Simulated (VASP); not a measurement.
CdTe: Born-charge calculation (part 2 of 2)

CdTe (F-43m, 2 atoms in the cell); Kohn-Sham DFT of a periodic cell, PBE, VASP PAW PBE potentials, recommended, no spin polarisation (VASP 6.6.1); cutoff 200 eV, 8×8×8 k-mesh, Gaussian smearing of 0.02 eV. The structure derives from an entry of the Crystallography Open Database.

Geometry of the input (Å; fractional positions):
```
0.0000  2.9417  2.9417
2.9417  -0.0000  2.9417
2.9417  2.9417  -0.0000
Cd 0.0000  0.0000  0.0000
Te 0.2500  0.2500  0.2500
```

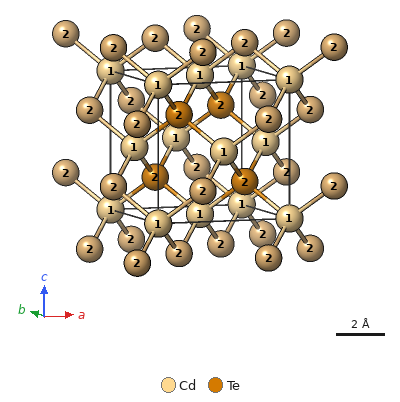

*The input geometry (ball-and-stick view of the cell 4 times as large as that of the calculation, set on its symmetry axes, seen slightly off an axis; neighbours outside the cell are drawn fainter; atoms are numbered from 1 in the order of the input). An atom can appear more than once, as a periodic image.*

## Parts of OUTCAR, continued
```
 k-point     4 :       0.3750    0.0000    0.0000
  band No.  band energies     occupation
      1      -7.2145      2.00000
      2      -4.5792      2.00000
      3      -4.5792      2.00000
      4      -4.1273      2.00000
      5      -4.1273      2.00000
      6      -3.8723      2.00000
      7      -0.0115      2.00000
      8       4.3662      2.00000
      9       4.3662      2.00000
     10       7.6568      0.00000
     11      10.5465      0.00000
     12      10.5466      0.00000
     13      12.4368      0.00000

 k-point     5 :       0.5000    0.0000    0.0000
  band No.  band energies     occupation
      1      -7.1289      2.00000
      2      -4.5758      2.00000
      3      -4.5758      2.00000
      4      -4.1799      2.00000
      5      -4.1798      2.00000
      6      -3.4419      2.00000
      7      -0.9222      2.00000
      8       4.2126      2.00000
      9       4.2126      2.00000
     10       7.5691      0.00000
     11      10.4660      0.00000
     12      10.4660      0.00000
     13      12.3977      0.00000

 [... the levels of 18 k-points are left out ...]

 k-point    24 :      -0.3750    0.2500    0.1250
  band No.  band energies     occupation
      1      -7.0406      2.00000
      2      -4.5191      2.00000
      3      -4.4955      2.00000
      4      -4.2365      2.00000
      5      -4.1928      2.00000
      6      -3.2536      2.00000
      7      -0.5533      2.00000
      8       2.2778      2.00000
      9       3.3728      2.00000
     10       9.2669      0.00000
     11       9.6627      0.00000
     12      11.9021      0.00000
     13      13.4272      0.00000

 [... further k-points ...]

  FORCE on cell =-STRESS in cart. coord.  units (eV):
  Direction    XX          YY          ZZ          XY          YZ          ZX
  --------------------------------------------------------------------------------------
  -------------------------------------------------------------------------------------
  Total       -5.9691429     -5.9691429     -5.9691429      0.0000000      0.0000000      0.0000000
  in kB     -187.8438529   -187.8438529   -187.8438529      0.0000000      0.0000000      0.0000000
  external PRESSURE =    -187.8438529 kB  Pullay stress =       0.0000000 kB

 VOLUME and BASIS-vectors are now :
 -----------------------------------------------------------------------------
  energy-cutoff  :      200.00
  volume of cell :       50.91
      direct lattice vectors                 reciprocal lattice vectors
     0.000000000  2.941700980  2.941700980    -0.169969689  0.169969689  0.169969689
     2.941700980  0.000000000  2.941700980     0.169969689 -0.169969689  0.169969689
     2.941700980  2.941700980  0.000000000     0.169969689  0.169969689 -0.169969689

 POSITION                                       TOTAL-FORCE (eV/Angst)
 -----------------------------------------------------------------------------------
      0.00000      0.00000      0.00000         0.000000      0.000000      0.000000
      1.47085      1.47085      1.47085        -0.000000     -0.000000     -0.000000
 -----------------------------------------------------------------------------------
    total drift:                               -0.000006     -0.000006     -0.000007

  FREE ENERGIE OF THE ION-ELECTRON SYSTEM (eV)
  ---------------------------------------------------
  free  energy   TOTEN  =        -2.7762423972 eV

  energy  without entropy=       -2.7762423972  energy(sigma->0) =       -2.77624240

 HEAD OF MICROSCOPIC STATIC DIELECTRIC TENSOR (INDEPENDENT PARTICLE, excluding Hartree and local field effects)
 ------------------------------------------------------
           9.168055     0.000000    -0.000000
          -0.000000     9.168055    -0.000000
           0.000000     0.000000     9.168055
 ------------------------------------------------------

 Free energy of the ion-electron system (eV)
  ---------------------------------------------------
  ---------------------------------------------------
  free energy    TOTEN  =        -1.17400403 eV

  energy without entropy =       -1.17400403

------------------------ aborting loop because EDIFF is reached ----------------------------------------

--------------------------------------- Ionic step        2  -------------------------------------------

------------------------ aborting loop because EDIFF is reached ----------------------------------------

--------------------------------------- Ionic step        3  -------------------------------------------

------------------------ aborting loop because EDIFF is reached ----------------------------------------

 PIEZOELECTRIC TENSOR FIELD DIRECTION 3  (e Angst)
 -----------------------------------------------------------------------------
    -0.00131 -1.46304  0.00000           (  0.00000  0.06614  0.00000)
    -1.46304 -0.00131  0.00000           (  0.06614  0.00000  0.00000)
     0.00000  0.00000 -0.00055           (  0.00000  0.00000  0.00000)

 PIEZOELECTRIC TENSOR FIELD DIRECTION 3  (C/m^2)
 -----------------------------------------------------------------------------
    -0.00041 -0.46041  0.00000
    -0.46041 -0.00041  0.00000
     0.00000  0.00000 -0.00017

--------------------------------------- Ionic step        4  -------------------------------------------

------------------------ aborting loop because EDIFF is reached ----------------------------------------

[... ionic steps 5 to 6 ...]

--------------------------------------- Ionic step        7  -------------------------------------------

 Free energy of the ion-electron system (eV)
  ---------------------------------------------------
  ---------------------------------------------------
  free energy    TOTEN  =        -0.04728658 eV

  energy without entropy =       -0.04728658

------------------------ aborting loop because EDIFF is reached ----------------------------------------

 INTERNAL STRAIN TENSOR  FOR ION    2  DIRECTION 1   (eV/Angst):
 -----------------------------------------------------------------------------
     0.01020  0.00000  0.00000
     0.00000 -0.00290-21.74187
     0.00000-21.74187 -0.00290

 MACROSCOPIC STATIC DIELECTRIC TENSOR (including local field effects in DFT)
 ------------------------------------------------------
           8.787609     0.000000    -0.000000
           0.000000     8.787609    -0.000000
           0.000000    -0.000000     8.787609
 ------------------------------------------------------

 PIEZOELECTRIC TENSOR (including local field effects)  for field in x, y, z        (e  Angst)
          XX          YY          ZZ          XY          YZ          ZX
  --------------------------------------------------------------------------------
  x     0.00000    -0.00000    -0.00000     0.00000    -1.48394     0.00000
  y     0.00000     0.00000    -0.00000     0.00000     0.00000    -1.48394
  z    -0.00000    -0.00000     0.00000    -1.48394     0.00000     0.00000

 PIEZOELECTRIC TENSOR (including local field effects)  for field in x, y, z        (C/m^2)
          XX          YY          ZZ          XY          YZ          ZX
  --------------------------------------------------------------------------------
  x     0.00000    -0.00000    -0.00000     0.00000    -0.46698     0.00000
  y     0.00000     0.00000    -0.00000     0.00000     0.00000    -0.46698
  z    -0.00000    -0.00000     0.00000    -0.46698     0.00000     0.00000

 BORN EFFECTIVE CHARGES (including local field effects) (in |e|, cummulative output)
 ---------------------------------------------------------------------------------
 ion    1
    1     1.79841    -0.00000    -0.00000
    2    -0.00000     1.79841     0.00000
    3    -0.00000     0.00000     1.79841
 ion    2
    1    -1.79841     0.00000     0.00000
    2     0.00000    -1.79841    -0.00000
    3     0.00000    -0.00000    -1.79841

 INTERNAL STRAIN TENSOR FOR ION    2 for displacements in x,y,z  (eV/Angst):
          X           Y           Z          XY          YZ          ZX
  --------------------------------------------------------------------------------
  x     0.00000    -0.00000    -0.00000     0.00000   -21.74187     0.00000
  y     0.00000    -0.00000     0.00000     0.00000     0.00000   -21.74187
  z    -0.00000    -0.00000     0.00000   -21.74187     0.00000     0.00000

 SECOND DERIVATIVES (NOT SYMMETRIZED)
 ------------------------------------
               1X          1Y          1Z          2X          2Y          2Z
  1X   -11.826787    0.000000    0.000000   11.826787    0.000000    0.000000
  1Y     0.000000  -11.826787    0.000000    0.000000   11.826787    0.000000
  1Z     0.000000    0.000000  -11.826787    0.000000    0.000000   11.826787
  2X    11.877052    0.000000    0.000000  -11.877052    0.000000    0.000000
  2Y     0.000000   11.877052    0.000000    0.000000  -11.877052    0.000000
  2Z     0.000000    0.000000   11.877052    0.000000    0.000000  -11.877052

 Eigenvectors and eigenvalues of the dynamical matrix
 ----------------------------------------------------

   1 f  =    6.961487 THz    43.740311 2PiTHz  232.210203 cm-1    28.790383 meV
             X         Y         Z           dx          dy          dz
      0.000000  0.000000  0.000000     0.000000    0.728413    0.000000
      1.470850  1.470850  1.470850     0.000000   -0.685138    0.000000

   2 f  =    6.961487 THz    43.740311 2PiTHz  232.210203 cm-1    28.790383 meV
             X         Y         Z           dx          dy          dz
      0.000000  0.000000  0.000000     0.728413    0.000000    0.000000
      1.470850  1.470850  1.470850    -0.685138    0.000000    0.000000

   3 f  =    6.961487 THz    43.740311 2PiTHz  232.210203 cm-1    28.790383 meV
             X         Y         Z           dx          dy          dz
      0.000000  0.000000  0.000000     0.000000    0.000000    0.728413
      1.470850  1.470850  1.470850     0.000000    0.000000   -0.685138

   4 f/i=    0.007367 THz     0.046290 2PiTHz    0.245746 cm-1     0.030469 meV
             X         Y         Z           dx          dy          dz
      0.000000  0.000000  0.000000    -0.685138    0.000000    0.000000
      1.470850  1.470850  1.470850    -0.728413    0.000000    0.000000

   5 f/i=    0.007367 THz     0.046290 2PiTHz    0.245746 cm-1     0.030469 meV
             X         Y         Z           dx          dy          dz
      0.000000  0.000000  0.000000     0.000000   -0.685138    0.000000
      1.470850  1.470850  1.470850     0.000000   -0.728413    0.000000

   6 f/i=    0.007367 THz     0.046290 2PiTHz    0.245746 cm-1     0.030469 meV
             X         Y         Z           dx          dy          dz
      0.000000  0.000000  0.000000     0.000000    0.000000   -0.685138
      1.470850  1.470850  1.470850     0.000000    0.000000   -0.728413

--------------------------------------------------------------------------------------------------------

 MACROSCOPIC STATIC DIELECTRIC TENSOR IONIC CONTRIBUTION
 ------------------------------------------------------
           0.969905     0.000000     0.000000
           0.000000     0.969905     0.000000
           0.000000     0.000000     0.969905
 ------------------------------------------------------

 ELASTIC MODULI CONTR FROM IONIC RELAXATION (kBar)
 Direction    XX          YY          ZZ          XY          YZ          ZX
 --------------------------------------------------------------------------------
 XX          -0.0000      0.0000      0.0000     -0.0000      0.0000      0.0000
 YY           0.0000     -0.0000      0.0000     -0.0000     -0.0000     -0.0000
 ZZ           0.0000      0.0000     -0.0000      0.0000     -0.0000      0.0000
 XY          -0.0000     -0.0000      0.0000  -1274.1288     -0.0000     -0.0000
 YZ           0.0000     -0.0000     -0.0000     -0.0000  -1274.1288     -0.0000
 ZX           0.0000     -0.0000      0.0000     -0.0000     -0.0000  -1274.1288
 --------------------------------------------------------------------------------

 PIEZOELECTRIC TENSOR IONIC CONTR  for field in x, y, z        (C/m^2)
          XX          YY          ZZ          XY          YZ          ZX
  --------------------------------------------------------------------------------
  x    -0.00000     0.00000     0.00000     0.00000     1.04603     0.00000
  y    -0.00000     0.00000    -0.00000     0.00000     0.00000     1.04603
  z     0.00000     0.00000    -0.00000     1.04603     0.00000     0.00000
```

## CONTCAR
```
CdTe
   1.00000000000000
     0.0000000000000000    2.9417009798999998    2.9417009798999998
     2.9417009798999998    0.0000000000000000    2.9417009798999998
     2.9417009798999998    2.9417009798999998    0.0000000000000000
  Cd              Te
     1     1
Direct
     0.0000000000000000    0.0000000000000000    0.0000000000000000
     0.2500000000000000    0.2500000000000000    0.2500000000000000

  0.00000000E+00  0.00000000E+00  0.00000000E+00
  0.00000000E+00  0.00000000E+00  0.00000000E+00
```

## Key numbers

| quantity | value |
| --- | --- |
| outcome | converged |
| space group (tolerance 0.01 Å) | F-43m (216) |
| electrons treated | 18 |
| gap on the k-point mesh | 1.69 eV |
| ε∞ (xx, yy, zz) | 8.79, 8.79, 8.79 |
| hardware | 1 thread of Intel Xeon (Sapphire Rapids), 256 GiB of memory available, shared host |
| wall time | 1.7 min |
| peak memory | 0.16 GiB |

Follow-up:

A setting needs another look in the VASP run above. ENCUT = 200 eV lies below the default cutoff (ENMAX) of the Cd potential. An incomplete basis shows most in the stress, where it acts as a false pressure (Pulay stress), and so also in a relaxed cell. The usual choice for stresses is about 1.3 times the largest ENMAX.

The run was repeated with this line in the INCAR, all else as before:

```
ENCUT = 360
```

|  | first run | second run |
| --- | --- | --- |
| gap on the k mesh (eV) | 1.69 | 1.68 |
| electronic dielectric constant, mean of the diagonal | 8.79 | 8.77 |
| largest Born charge in size, mean of the diagonal (e) | 1.80 | 1.67 |
| lowest mode of the calculated cell (cm⁻¹) | 0 | 0 |
| highest mode of the calculated cell (cm⁻¹) | 232 | 232 |

With the change the largest Born charge falls by 0.13 e. As far as this setting goes, the second run's values are the better ones. The other settings and the input cell are as before, and weren't tested.

Both runs used VASP 6.6.1, the later one in a build with local bug fixes that don't change this comparison. The second took 206 s on one core of an Intel Xeon 6975P-C, on a shared host.

The run was launched with:

```sh
cat potpaw_PBE.64/Cd/POTCAR potpaw_PBE.64/Te/POTCAR > POTCAR
mpirun -np 1 vasp_std > vasp.out
```
